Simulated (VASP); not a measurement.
# Geometry relaxation, with input and output: NaF (part 3 of 4)

NaF (slab, 10 atoms in the cell); Kohn-Sham DFT of a periodic cell, PBE, VASP PAW PBE potentials, recommended, no spin polarisation (VASP 6.6.1); cutoff 520 eV, 8×6×1 k-mesh, Gaussian smearing of 0.03 eV. 

Geometry of the input (Å; fractional positions):
```
3.3191  0.0000  0.0000
0.0000  4.6939  0.0000
0.0000  0.0000  11.6381
Na 0.0000  0.0000  0.2148
Na 0.5000  0.5000  0.3574
Na 0.0000  0.0000  0.5000
Na 0.5000  0.5000  0.6426
Na 0.0000  0.0000  0.7852
F  0.0000  0.5000  0.2148
F  0.5000  0.0000  0.3574
F  0.0000  0.5000  0.5000
F  0.5000  0.0000  0.6426
F  0.0000  0.5000  0.7852
```

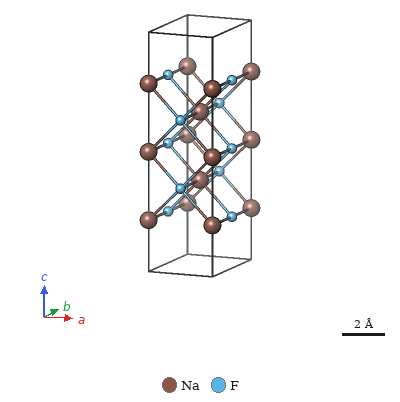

The starting structure (ball-and-stick view of the cell of the calculation, seen slightly off an axis).

Parts of OUTCAR, continued:
```
 -----------------------------------------------------------------------------------
      0.00000      0.00000      2.56676         0.000000      0.000000      0.047880
      1.65953      2.34693      4.11357         0.000000      0.000000     -0.102358
      0.00000      0.00000      5.81906         0.000000      0.000000      0.000000
      1.65953      2.34693      7.52464         0.000000     -0.000000      0.102358
      0.00000      0.00000      9.07136         0.000000      0.000000     -0.047880
      0.00000      2.34693      2.51703         0.000000     -0.000000      0.092699
      1.65953      0.00000      4.11406         0.000000      0.000000      0.042021
      0.00000      2.34693      5.81906         0.000000      0.000000      0.000000
      1.65953      0.00000      7.52416         0.000000      0.000000     -0.042021
      0.00000      2.34693      9.12108         0.000000      0.000000     -0.092699
 -----------------------------------------------------------------------------------
    total drift:                                0.000000      0.000000     -0.288384

  FREE ENERGIE OF THE ION-ELECTRON SYSTEM (eV)
  ---------------------------------------------------
  free  energy   TOTEN  =       -41.6183697810 eV

  energy  without entropy=      -41.6183697810  energy(sigma->0) =      -41.61836978

[... ionic steps 4 to 11 ...]

--------------------------------------- Ionic step       12  -------------------------------------------

 number of electron      70.0000028 magnetization

------------------------ aborting loop because EDIFF is reached ----------------------------------------

  FORCE on cell =-STRESS in cart. coord.  units (eV):
  Direction    XX          YY          ZZ          XY          YZ          ZX
  --------------------------------------------------------------------------------------
  -------------------------------------------------------------------------------------
  Total        2.0662914     -3.5009770      0.0823763      0.0000000      0.0000000      0.0000000
  in kB       18.2588902    -30.9365622      0.7279227      0.0000000      0.0000000      0.0000000
  external PRESSURE =      -3.9832498 kB  Pullay stress =       0.0000000 kB

 VOLUME and BASIS-vectors are now :
 -----------------------------------------------------------------------------
  energy-cutoff  :      520.00
  volume of cell :      181.31
      direct lattice vectors                 reciprocal lattice vectors
     3.319060240  0.000000000  0.000000000     0.301290103  0.000000000  0.000000000
     0.000000000  4.693860000  0.000000000     0.000000000  0.213044275  0.000000000
     0.000000000  0.000000000 11.638111560     0.000000000  0.000000000  0.085924593

 POSITION                                       TOTAL-FORCE (eV/Angst)
 -----------------------------------------------------------------------------------
      0.00000      0.00000      2.61149         0.000000     -0.000000     -0.011530
      1.65953      2.34693      4.11499         0.000000      0.000000     -0.006109
      0.00000      0.00000      5.81906         0.000000     -0.000000      0.000000
      1.65953      2.34693      7.52322         0.000000     -0.000000      0.006109
      0.00000      0.00000      9.02662         0.000000     -0.000000      0.011530
      0.00000      2.34693      2.55612        -0.000000      0.000000      0.013690
      1.65953      0.00000      4.13747         0.000000      0.000000      0.005766
      0.00000      2.34693      5.81906         0.000000     -0.000000      0.000000
      1.65953      0.00000      7.50075         0.000000      0.000000     -0.005766
      0.00000      2.34693      9.08199         0.000000     -0.000000     -0.013690
 -----------------------------------------------------------------------------------
    total drift:                                0.000000      0.000000     -0.288877

  FREE ENERGIE OF THE ION-ELECTRON SYSTEM (eV)
  ---------------------------------------------------
  free  energy   TOTEN  =       -41.6252290223 eV

  energy  without entropy=      -41.6252290223  energy(sigma->0) =      -41.62522902

--------------------------------------- Ionic step       13  -------------------------------------------

 number of electron      70.0000030 magnetization

------------------------ aborting loop because EDIFF is reached ----------------------------------------

  FORCE on cell =-STRESS in cart. coord.  units (eV):
  Direction    XX          YY          ZZ          XY          YZ          ZX
  --------------------------------------------------------------------------------------
  -------------------------------------------------------------------------------------
  Total        2.0843118     -3.4953027      0.1044916     -0.0000000      0.0000000      0.0000000
  in kB       18.4181282    -30.8864209      0.9233458     -0.0000000      0.0000000      0.0000000
  external PRESSURE =      -3.8483157 kB  Pullay stress =       0.0000000 kB

 VOLUME and BASIS-vectors are now :
 -----------------------------------------------------------------------------
  energy-cutoff  :      520.00
  volume of cell :      181.31
      direct lattice vectors                 reciprocal lattice vectors
     3.319060240  0.000000000  0.000000000     0.301290103  0.000000000  0.000000000
     0.000000000  4.693860000  0.000000000     0.000000000  0.213044275  0.000000000
     0.000000000  0.000000000 11.638111560     0.000000000  0.000000000  0.085924593

 POSITION                                       TOTAL-FORCE (eV/Angst)
 -----------------------------------------------------------------------------------
      0.00000      4.69386      2.60990        -0.000000     -0.000000      0.007987
      1.65953      2.34693      4.11470        -0.000000      0.000000      0.010924
      3.31906      0.00000      5.81906        -0.000000      0.000000     -0.000000
      1.65953      2.34693      7.52351        -0.000000     -0.000000     -0.010924
      0.00000      0.00000      9.02821        -0.000000     -0.000000     -0.007987
      3.31906      2.34693      2.56125        -0.000000      0.000000     -0.012659
      1.65953      0.00000      4.13827        -0.000000     -0.000000     -0.005441
      3.31906      2.34693      5.81906        -0.000000      0.000000     -0.000000
      1.65953      0.00000      7.49994        -0.000000      0.000000      0.005441
      0.00000      2.34693      9.07686         0.000000     -0.000000      0.012659
 -----------------------------------------------------------------------------------
    total drift:                                0.000000      0.000000     -0.288907

  FREE ENERGIE OF THE ION-ELECTRON SYSTEM (eV)
  ---------------------------------------------------
  free  energy   TOTEN  =       -41.6252389988 eV

  energy  without entropy=      -41.6252389988  energy(sigma->0) =      -41.62523900

--------------------------------------- Ionic step       14  -------------------------------------------

 number of electron      70.0000029 magnetization

 dipolmoment           0.000000      0.000000     -0.000835 electrons x Angstroem

 Free energy of the ion-electron system (eV)
  ---------------------------------------------------
  ext. energy  EPLUGINS =         0.00000000
  ---------------------------------------------------
  free energy    TOTEN  =       -41.62527893 eV

  energy without entropy =      -41.62527893  energy(sigma->0) =      -41.62527893

 E-fermi :  -2.7140     XC(G=0):  -7.0848

 val. band max:       -2.8706120947   @ k =   0.0000   0.0000   0.0000
 cond. band min:       1.4940070790   @ k =   0.0000   0.0000   0.0000
 fundamental gap:      4.3646191738
 Fermi energy:        -2.7139946744

 k-point     1 :       0.0000    0.0000    0.0000
  band No.  band energies     occupation
      1     -23.7784      2.00000
      2     -23.7460      2.00000
      3     -23.5685      2.00000
      4     -23.5589      2.00000
      5     -23.4912      2.00000
      6     -23.4818      2.00000
      7     -23.1251      2.00000
      8     -22.8569      2.00000
      9     -22.8356      2.00000
     10     -22.8283      2.00000
     11     -22.6931      2.00000
     12     -22.5185      2.00000
     13     -22.4171      2.00000
     14     -22.4123      2.00000
     15     -22.3623      2.00000
     16     -22.3450      2.00000
     17     -22.3385      2.00000
     18     -22.1150      2.00000
     19     -21.5607      2.00000
     20     -21.5106      2.00000
     21      -4.8008      2.00000
     22      -4.7396      2.00000
     23      -4.4829      2.00000
     24      -4.4244      2.00000
     25      -4.1857      2.00000
     26      -4.1374      2.00000
     27      -4.1226      2.00000
     28      -3.8080      2.00000
     29      -3.5710      2.00000
     30      -3.4053      2.00000
     31      -3.4036      2.00000
     32      -3.3868      2.00000
     33      -3.1774      2.00000
     34      -2.8796      2.00000
     35      -2.8706      2.00000
     36       1.4940      0.00000
     37       3.0597      0.00000
     38       3.5774      0.00000
     39       6.5099      0.00000
     40       6.8353      0.00000
     41       8.3380      0.00000
     42       8.4743      0.00000

 k-point     2 :       0.1250    0.0000    0.0000
  band No.  band energies     occupation
      1     -23.7722      2.00000
      2     -23.7478      2.00000
      3     -23.5817      2.00000
      4     -23.5721      2.00000
      5     -23.4900      2.00000
      6     -23.4806      2.00000
      7     -23.0985      2.00000
      8     -22.9310      2.00000
      9     -22.8553      2.00000
     10     -22.7881      2.00000
     11     -22.6023      2.00000
     12     -22.5177      2.00000
     13     -22.4407      2.00000
     14     -22.4165      2.00000
     15     -22.4116      2.00000
     16     -22.3858      2.00000
     17     -22.3507      2.00000
     18     -22.0243      2.00000
     19     -21.5504      2.00000
     20     -21.5231      2.00000
     21      -4.7833      2.00000
     22      -4.6921      2.00000
     23      -4.4504      2.00000
     24      -4.4145      2.00000
     25      -4.3361      2.00000
     26      -4.2665      2.00000
     27      -4.0436      2.00000
     28      -3.8031      2.00000
     29      -3.7015      2.00000
     30      -3.4020      2.00000
     31      -3.3913      2.00000
     32      -3.3534      2.00000
     33      -3.1762      2.00000
     34      -3.0002      2.00000
     35      -2.9796      2.00000
     36       1.7550      0.00000
     37       3.3210      0.00000
     38       3.8551      0.00000
     39       6.7176      0.00000
     40       7.0425      0.00000
     41       8.4865      0.00000
     42       8.6821      0.00000

 k-point     3 :       0.2500    0.0000    0.0000
  band No.  band energies     occupation
      1     -23.7687      2.00000
      2     -23.7599      2.00000
      3     -23.6019      2.00000
      4     -23.5923      2.00000
      5     -23.4872      2.00000
      6     -23.4777      2.00000
      7     -23.0382      2.00000
      8     -23.0266      2.00000
      9     -22.8516      2.00000
     10     -22.7489      2.00000
     11     -22.5444      2.00000
     12     -22.5281      2.00000
     13     -22.4589      2.00000
     14     -22.4512      2.00000
     15     -22.4150      2.00000
     16     -22.4100      2.00000
     17     -22.3625      2.00000
     18     -21.9533      2.00000
     19     -21.5331      2.00000
     20     -21.5245      2.00000
     21      -4.7559      2.00000
     22      -4.5942      2.00000
     23      -4.5630      2.00000
     24      -4.5565      2.00000
     25      -4.3766      2.00000
     26      -4.3681      2.00000
     27      -3.9654      2.00000
     28      -3.9558      2.00000
     29      -3.8088      2.00000
     30      -3.4047      2.00000
     31      -3.3946      2.00000
     32      -3.2952      2.00000
     33      -3.2574      2.00000
     34      -3.2372      2.00000
     35      -3.1270      2.00000
     36       2.4641      0.00000
     37       4.0467      0.00000
     38       4.6307      0.00000
     39       7.3033      0.00000
     40       7.5776      0.00000
     41       8.7191      0.00000
     42       8.8979      0.00000

 k-point     4 :       0.3750    0.0000    0.0000
  band No.  band energies     occupation
      1     -23.7934      2.00000
      2     -23.7720      2.00000
      3     -23.6050      2.00000
      4     -23.5955      2.00000
      5     -23.4843      2.00000
      6     -23.4749      2.00000
      7     -23.1110      2.00000
      8     -22.9302      2.00000
      9     -22.8477      2.00000
     10     -22.7948      2.00000
     11     -22.5555      2.00000
     12     -22.5435      2.00000
     13     -22.4585      2.00000
     14     -22.4136      2.00000
     15     -22.4083      2.00000
     16     -22.3728      2.00000
     17     -22.3550      2.00000
     18     -22.0060      2.00000
     19     -21.5099      2.00000
     20     -21.4939      2.00000
     21      -4.8317      2.00000
     22      -4.8089      2.00000
     23      -4.7541      2.00000
     24      -4.3979      2.00000
     25      -4.3641      2.00000
     26      -4.2788      2.00000
     27      -4.1650      2.00000
     28      -3.8968      2.00000
     29      -3.8597      2.00000
     30      -3.4733      2.00000
     31      -3.4648      2.00000
     32      -3.4048      2.00000
     33      -3.3959      2.00000
     34      -3.2084      2.00000
     35      -3.1172      2.00000
     36       3.5385      0.00000
     37       5.1290      0.00000
     38       5.7690      0.00000
     39       6.6862      0.00000
     40       7.9976      0.00000
     41       8.5105      0.00000
     42       8.5701      0.00000

 k-point     5 :       0.5000    0.0000    0.0000
  band No.  band energies     occupation
      1     -23.8078      2.00000
      2     -23.7794      2.00000
      3     -23.6023      2.00000
      4     -23.5928      2.00000
      5     -23.4832      2.00000
      6     -23.4737      2.00000
      7     -23.1370      2.00000
      8     -22.8706      2.00000
      9     -22.8462      2.00000
     10     -22.8247      2.00000
     11     -22.6014      2.00000
     12     -22.5695      2.00000
     13     -22.4131      2.00000
     14     -22.4076      2.00000
     15     -22.3774      2.00000
     16     -22.3479      2.00000
     17     -22.3401      2.00000
     18     -22.0734      2.00000
     19     -21.5024      2.00000
     20     -21.4710      2.00000
     21      -4.9343      2.00000
     22      -4.8934      2.00000
     23      -4.7746      2.00000
     24      -4.3646      2.00000
     25      -4.3043      2.00000
     26      -4.2393      2.00000
     27      -4.2366      2.00000
     28      -3.9095      2.00000
     29      -3.8609      2.00000
     30      -3.5617      2.00000
     31      -3.5403      2.00000
     32      -3.4054      2.00000
     33      -3.3940      2.00000
     34      -3.1852      2.00000
     35      -3.1070      2.00000
     36       4.8931      0.00000
     37       5.0296      0.00000
     38       6.1989      0.00000
     39       6.9624      0.00000
     40       7.1154      0.00000
     41       7.1353      0.00000
     42       9.3441      0.00000

 [... the levels of 14 k-points are left out ...]
```

(Continued in part 4 of 4.)

The PBE relaxation behind this (10 atoms in its input) needed 8.9 min (wall time) on 4 MPI ranks of Intel Xeon Platinum 8175M (Skylake/Cascade Lake). The command was `mpirun -np 4 vasp_std > vasp.out`. The host was shared with other jobs, which can slow a run.

Refining the calculation:

The output of the VASP run above holds a warning:

```
The minimum charge density times volume of the cell along the axis
of the dipole correction is larger 1E-1, which could mean that your
workfunction is not accurate as there is no field free region in
your cell. Please consider either increasing the size of your cell
along the dipole correction (vacuum dimension) or perhaps
increasing the precision of your calculation.
```

The vacuum is too thin. The density hasn't died away where the dipole correction puts its step in the potential, so the correction isn't reliable.

The run was repeated with 8 Å more vacuum around the slab, and nothing else changed.

The warning no longer appears.

|  | first run | second run |
| --- | --- | --- |
| dipole moment along the normal (e·Å) | -0.001 | -0.001 |
| gap on the k mesh (eV) | 4.36 | 4.76 |
| energy per atom, σ → 0 (eV) | -4.1625 | -4.1643 |

With the change the gap rises by 0.40 eV. As far as this setting goes, the second run's values are the better ones. The other settings are as before, and weren't tested.

Both runs used VASP 6.6.1, the later one in a build with local bug fixes that don't change this comparison. The second took 25 min on one core of an Intel Xeon 6975P-C, on a shared host.
